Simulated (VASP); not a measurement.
**Workfunction calculation of BaZrO$_{3}$ (part 2 of 2)**

The same run, continued: BaZrO$_{3}$ (slab, 10 atoms in the cell); Kohn-Sham DFT of a periodic cell, PBE, VASP PAW PBE potentials, recommended, no spin polarisation (VASP 6.6.1); cutoff 520 eV, 6×6×1 k-mesh, Gaussian smearing of 0.03 eV. 

Geometry of the input (Å; fractional positions):
```
4.2350  0.0000  0.0000
0.0000  4.2350  0.0000
0.0000  0.0000  11.3524
Ba 0.0000  0.0000  0.2356
Ba 0.0000  0.0000  0.6068
O  0.5000  0.5000  0.2211
O  0.0000  0.5000  0.4037
O  0.5000  0.0000  0.4037
O  0.5000  0.5000  0.5953
O  0.0000  0.5000  0.7749
O  0.5000  0.0000  0.7749
Zr 0.5000  0.5000  0.4003
Zr 0.5000  0.5000  0.7703
```

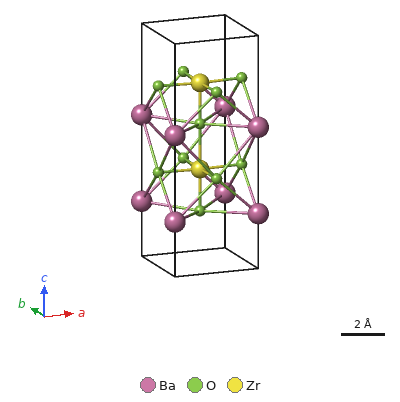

Fig. 1: The structure as given in the input (ball-and-stick view of the cell of the calculation, seen slightly off an axis).

Parts of OUTCAR, continued:
```
 k-point     1 :       0.0000    0.0000    0.0000
  band No.  band energies     occupation
      1     -45.8745      2.00000
      2     -45.7633      2.00000
      3     -24.7190      2.00000
      4     -24.3487      2.00000
      5     -23.9649      2.00000
      6     -23.9123      2.00000
      7     -23.9123      2.00000
      8     -23.8686      2.00000
      9     -23.8686      2.00000
     10     -23.7084      2.00000
     11     -15.1269      2.00000
     12     -14.7655      2.00000
     13     -14.5066      2.00000
     14     -14.3233      2.00000
     15     -14.0493      2.00000
     16     -13.5092      2.00000
     17      -9.8581      2.00000
     18      -9.7188      2.00000
     19      -9.7188      2.00000
     20      -8.9236      2.00000
     21      -8.9236      2.00000
     22      -8.7474      2.00000
     23      -1.5384      2.00000
     24      -0.4740      2.00000
     25      -0.4740      2.00000
     26      -0.2208      2.00000
     27      -0.2018      2.00000
     28      -0.2018      2.00000
     29      -0.1019      2.00000
     30       0.3894      2.00000
     31       0.4620      2.00000
     32       0.4620      2.00000
     33       0.5662      2.00000
     34       0.5662      2.00000
     35       0.6967      2.00000
     36       0.8170      2.00000
     37       0.9502      2.00000
     38       0.9502      2.00000
     39       1.5017      2.00000
     40       1.5017      2.00000
     41       4.5453      0.00000
     42       4.6295      0.00000
     43       5.0395      0.00000
     44       5.0738      0.00000
     45       5.0738      0.00000
     46       5.8829      0.00000
     47       6.2383      0.00000
     48       6.2383      0.00000

 k-point     2 :       0.1667    0.0000    0.0000
  band No.  band energies     occupation
      1     -45.8738      2.00000
      2     -45.7626      2.00000
      3     -24.7122      2.00000
      4     -24.3398      2.00000
      5     -23.9883      2.00000
      6     -23.9475      2.00000
      7     -23.9361      2.00000
      8     -23.9108      2.00000
      9     -23.8673      2.00000
     10     -23.6828      2.00000
     11     -15.0424      2.00000
     12     -14.6404      2.00000
     13     -14.5259      2.00000
     14     -14.2440      2.00000
     15     -13.9204      2.00000
     16     -13.5446      2.00000
     17      -9.8888      2.00000
     18      -9.7030      2.00000
     19      -9.6917      2.00000
     20      -8.9212      2.00000
     21      -8.9028      2.00000
     22      -8.7690      2.00000
     23      -1.5547      2.00000
     24      -1.0563      2.00000
     25      -0.6624      2.00000
     26      -0.5681      2.00000
     27      -0.3665      2.00000
     28      -0.2384      2.00000
     29      -0.1441      2.00000
     30       0.0266      2.00000
     31       0.2571      2.00000
     32       0.2979      2.00000
     33       0.4486      2.00000
     34       0.5322      2.00000
     35       0.6831      2.00000
     36       0.8465      2.00000
     37       0.8641      2.00000
     38       0.9707      2.00000
     39       1.1288      2.00000
     40       1.3203      2.00000
     41       4.8584      0.00000
     42       5.1056      0.00000
     43       5.1449      0.00000
     44       5.3378      0.00000
     45       5.5862      0.00000
     46       6.2145      0.00000
     47       6.2745      0.00000
     48       6.4632      0.00000

 k-point     3 :       0.3333    0.0000    0.0000
  band No.  band energies     occupation
      1     -45.8725      2.00000
      2     -45.7611      2.00000
      3     -24.7023      2.00000
      4     -24.3204      2.00000
      5     -24.0815      2.00000
      6     -24.0400      2.00000
      7     -23.9674      2.00000
      8     -23.9078      2.00000
      9     -23.8647      2.00000
     10     -23.6574      2.00000
     11     -15.0095      2.00000
     12     -14.5733      2.00000
     13     -14.2470      2.00000
     14     -14.1848      2.00000
     15     -13.6102      2.00000
     16     -13.5153      2.00000
     17      -9.9257      2.00000
     18      -9.6711      2.00000
     19      -9.6602      2.00000
     20      -8.9061      2.00000
     21      -8.8604      2.00000
     22      -8.8206      2.00000
     23      -1.7964      2.00000
     24      -1.6707      2.00000
     25      -1.5495      2.00000
     26      -1.1694      2.00000
     27      -0.7740      2.00000
     28      -0.7185      2.00000
     29      -0.6727      2.00000
     30      -0.1642      2.00000
     31      -0.0255      2.00000
     32      -0.0193      2.00000
     33       0.2543      2.00000
     34       0.6401      2.00000
     35       0.6913      2.00000
     36       0.6992      2.00000
     37       0.7867      2.00000
     38       1.0503      2.00000
     39       1.1144      2.00000
     40       1.1733      2.00000
     41       5.3077      0.00000
     42       5.3869      0.00000
     43       6.0309      0.00000
     44       6.2140      0.00000
     45       6.3564      0.00000
     46       6.6462      0.00000
     47       6.6878      0.00000
     48       6.8996      0.00000

 k-point     4 :       0.5000    0.0000    0.0000
  band No.  band energies     occupation
      1     -45.8719      2.00000
      2     -45.7604      2.00000
      3     -24.6998      2.00000
      4     -24.3089      2.00000
      5     -24.1313      2.00000
      6     -24.0830      2.00000
      7     -23.9743      2.00000
      8     -23.9063      2.00000
      9     -23.8634      2.00000
     10     -23.6493      2.00000
     11     -15.0194      2.00000
     12     -14.5946      2.00000
     13     -14.1877      2.00000
     14     -13.9971      2.00000
     15     -13.6401      2.00000
     16     -13.2803      2.00000
     17      -9.9378      2.00000
     18      -9.6549      2.00000
     19      -9.6493      2.00000
     20      -8.8812      2.00000
     21      -8.8628      2.00000
     22      -8.8388      2.00000
     23      -2.3250      2.00000
     24      -1.9333      2.00000
     25      -1.7970      2.00000
     26      -1.5283      2.00000
     27      -0.9271      2.00000
     28      -0.8825      2.00000
     29      -0.8118      2.00000
     30      -0.1578      2.00000
     31      -0.1456      2.00000
     32      -0.1248      2.00000
     33       0.1478      2.00000
     34       0.6070      2.00000
     35       0.6346      2.00000
     36       0.7295      2.00000
     37       0.8067      2.00000
     38       0.9975      2.00000
     39       1.0573      2.00000
     40       1.2639      2.00000
     41       5.3978      0.00000
     42       5.8890      0.00000
     43       6.0915      0.00000
     44       6.4094      0.00000
     45       6.8003      0.00000
     46       6.9845      0.00000
     47       7.2824      0.00000
     48       7.3166      0.00000

 k-point     5 :       0.1667    0.1667    0.0000
  band No.  band energies     occupation
      1     -45.8732      2.00000
      2     -45.7619      2.00000
      3     -24.7035      2.00000
      4     -24.3321      2.00000
      5     -23.9916      2.00000
      6     -23.9680      2.00000
      7     -23.9465      2.00000
      8     -23.9403      2.00000
      9     -23.9167      2.00000
     10     -23.6694      2.00000
     11     -14.8895      2.00000
     12     -14.5851      2.00000
     13     -14.5253      2.00000
     14     -14.0902      2.00000
     15     -13.8721      2.00000
     16     -13.5620      2.00000
     17      -9.9190      2.00000
     18      -9.7835      2.00000
     19      -9.6220      2.00000
     20      -8.9921      2.00000
     21      -8.8796      2.00000
     22      -8.7682      2.00000
     23      -1.5666      2.00000
     24      -1.2221      2.00000
     25      -0.8533      2.00000
     26      -0.7997      2.00000
     27      -0.5502      2.00000
     28      -0.4691      2.00000
     29      -0.1267      2.00000
     30      -0.1172      2.00000
     31      -0.0244      2.00000
     32       0.0625      2.00000
     33       0.3887      2.00000
     34       0.3902      2.00000
     35       0.6121      2.00000
     36       0.7373      2.00000
     37       0.8825      2.00000
     38       0.9074      2.00000
     39       0.9530      2.00000
     40       1.3015      2.00000
     41       5.0420      0.00000
     42       5.4015      0.00000
     43       5.4512      0.00000
     44       5.5339      0.00000
     45       5.9725      0.00000
     46       6.2749      0.00000
     47       6.4871      0.00000
     48       6.8168      0.00000

 [... the levels of 4 k-points are left out ...]

 k-point    10 :       0.5000    0.5000    0.0000
  band No.  band energies     occupation
      1     -45.8693      2.00000
      2     -45.7576      2.00000
      3     -24.6300      2.00000
      4     -24.3028      2.00000
      5     -24.1279      2.00000
      6     -24.1279      2.00000
      7     -24.0558      2.00000
      8     -24.0558      2.00000
      9     -23.9675      2.00000
     10     -23.6830      2.00000
     11     -14.5213      2.00000
     12     -14.0171      2.00000
     13     -14.0171      2.00000
     14     -13.5223      2.00000
     15     -13.3072      2.00000
     16     -13.3072      2.00000
     17     -10.0791      2.00000
     18      -9.9699      2.00000
     19      -9.9699      2.00000
     20      -9.1643      2.00000
     21      -9.1643      2.00000
     22      -9.0040      2.00000
     23      -2.3535      2.00000
     24      -2.3082      2.00000
     25      -1.8847      2.00000
     26      -1.8303      2.00000
     27      -1.7899      2.00000
     28      -1.3912      2.00000
     29      -1.0859      2.00000
     30      -1.0859      2.00000
     31      -0.8767      2.00000
     32      -0.4955      2.00000
     33      -0.4955      2.00000
     34       0.6295      2.00000
     35       0.8637      2.00000
     36       0.8637      2.00000
     37       1.1405      2.00000
     38       1.2244      2.00000
     39       1.2244      2.00000
     40       2.0327      2.00000
     41       6.3460      0.00000
     42       6.3460      0.00000
     43       6.7518      0.00000
     44       7.1209      0.00000
     45       7.1209      0.00000
     46       7.1432      0.00000
     47       7.3054      0.00000
     48       7.7541      0.00000

------------------------ aborting loop because EDIFF is reached ----------------------------------------

  FORCE on cell =-STRESS in cart. coord.  units (eV):
  Direction    XX          YY          ZZ          XY          YZ          ZX
  --------------------------------------------------------------------------------------
  -------------------------------------------------------------------------------------
  Total       -3.1374912     -3.1374912     -0.4273382      0.0000000      0.0000000      0.0000000
  in kB      -24.6892492    -24.6892492     -3.3627697      0.0000000      0.0000000      0.0000000
  external PRESSURE =     -17.5804227 kB  Pullay stress =       0.0000000 kB

 VOLUME and BASIS-vectors are now :
 -----------------------------------------------------------------------------
  energy-cutoff  :      520.00
  volume of cell :      203.60
      direct lattice vectors                 reciprocal lattice vectors
     4.234950000  0.000000000  0.000000000     0.236130297  0.000000000  0.000000000
     0.000000000  4.234950000  0.000000000     0.000000000  0.236130297  0.000000000
     0.000000000  0.000000000 11.352425000     0.000000000  0.000000000  0.088086907

 POSITION                                       TOTAL-FORCE (eV/Angst)
 -----------------------------------------------------------------------------------
      0.00000      0.00000      2.67517        -0.000000      0.000000     -0.003025
      0.00000      0.00000      6.88830         0.000000      0.000000      0.000889
      2.11748      2.11748      2.51045         0.000000     -0.000000     -0.000684
      0.00000      2.11748      4.58266         0.000000      0.000000      0.001745
      2.11748      0.00000      4.58266        -0.000000      0.000000      0.001745
      2.11748      2.11748      6.75807         0.000000      0.000000      0.003645
      0.00000      2.11748      8.79669         0.000000      0.000000     -0.000506
      2.11748      0.00000      8.79669         0.000000      0.000000     -0.000506
      2.11748      2.11748      4.54399         0.000000      0.000000     -0.001647
      2.11748      2.11748      8.74493         0.000000     -0.000000     -0.001658
 -----------------------------------------------------------------------------------
    total drift:                                0.000000     -0.000000      0.064838

  FREE ENERGIE OF THE ION-ELECTRON SYSTEM (eV)
  ---------------------------------------------------
  free  energy   TOTEN  =       -81.3454631294 eV

  energy  without entropy=      -81.3454631294  energy(sigma->0) =      -81.34546313
```

CONTCAR:
```
BaZrO3
   1.00000000000000
     4.2349500000000004    0.0000000000000000    0.0000000000000000
     0.0000000000000000    4.2349500000000004    0.0000000000000000
     0.0000000000000000    0.0000000000000000   11.3524250000000002
  Ba              O               Zr
     2     6     2
Direct
     0.0000000000000000    0.0000000000000000    0.2356475605371031
     0.0000000000000000    0.0000000000000000    0.6067688554570765
     0.5000000000000000    0.5000000000000000    0.2211379243463512
     0.0000000000000000    0.5000000000000000    0.4036719546377086
     0.5000000000000000    0.0000000000000000    0.4036719546377086
     0.5000000000000000    0.5000000000000000    0.5952978259357309
     0.0000000000000000    0.5000000000000000    0.7748730931403784
     0.5000000000000000    0.0000000000000000    0.7748730931403784
     0.5000000000000000    0.5000000000000000    0.4002659859897335
     0.5000000000000000    0.5000000000000000    0.7703135721778338

  0.00000000E+00  0.00000000E+00  0.00000000E+00
  0.00000000E+00  0.00000000E+00  0.00000000E+00
  0.00000000E+00  0.00000000E+00  0.00000000E+00
  0.00000000E+00  0.00000000E+00  0.00000000E+00
  0.00000000E+00  0.00000000E+00  0.00000000E+00
  0.00000000E+00  0.00000000E+00  0.00000000E+00
  0.00000000E+00  0.00000000E+00  0.00000000E+00
  0.00000000E+00  0.00000000E+00  0.00000000E+00
  0.00000000E+00  0.00000000E+00  0.00000000E+00
  0.00000000E+00  0.00000000E+00  0.00000000E+00
```

The VASP run behind this needed 35 s of wall time on 4 MPI ranks of Intel Xeon Platinum 8488C (Sapphire Rapids). The command was `mpirun -np 4 vasp_std > vasp.out`. The host was shared with other jobs.

Refining the calculation:

There is a warning in the output of the VASP run above:

```
The minimum charge density times volume of the cell along the axis
of the dipole correction is larger 1E-1, which could mean that your
workfunction is not accurate as there is no field free region in
your cell. Please consider either increasing the size of your cell
along the dipole correction (vacuum dimension) or perhaps
increasing the precision of your calculation.
```

The vacuum is too thin. The density hasn't died away where the dipole correction puts its step in the potential, so the correction isn't reliable.

The run was repeated with 8 Å more vacuum, the slab at the cell's centre, and this line in the INCAR, all else as before:

```
DIPOL = 0.5 0.5 0.5
```

The warning no longer appears.

|  | first run | second run |
| --- | --- | --- |
| dipole moment along the normal (e·Å) | 0.195 | 0.171 |
| gap on the k mesh (eV) | 2.51 | 2.26 |
| energy per atom, σ → 0 (eV) | -8.1345 | -8.1336 |
| largest force on an atom (eV/Å) | 0.004 | 0.045 |

With the change the gap falls by 0.25 eV and the dipole moment falls by 0.024 e·Å. As far as this setting goes, the second run's values are the better ones. The other settings are as before, and weren't tested. A separate warning, that VASP found no points to average the vacuum level over, does appear in the second run's output, so the level should be checked against the potential.

Both runs used VASP 6.6.1, the later one in a build with local bug fixes that don't change this comparison. The second took 6.3 min on one core of an Intel Xeon Platinum 8375C, on a shared host.
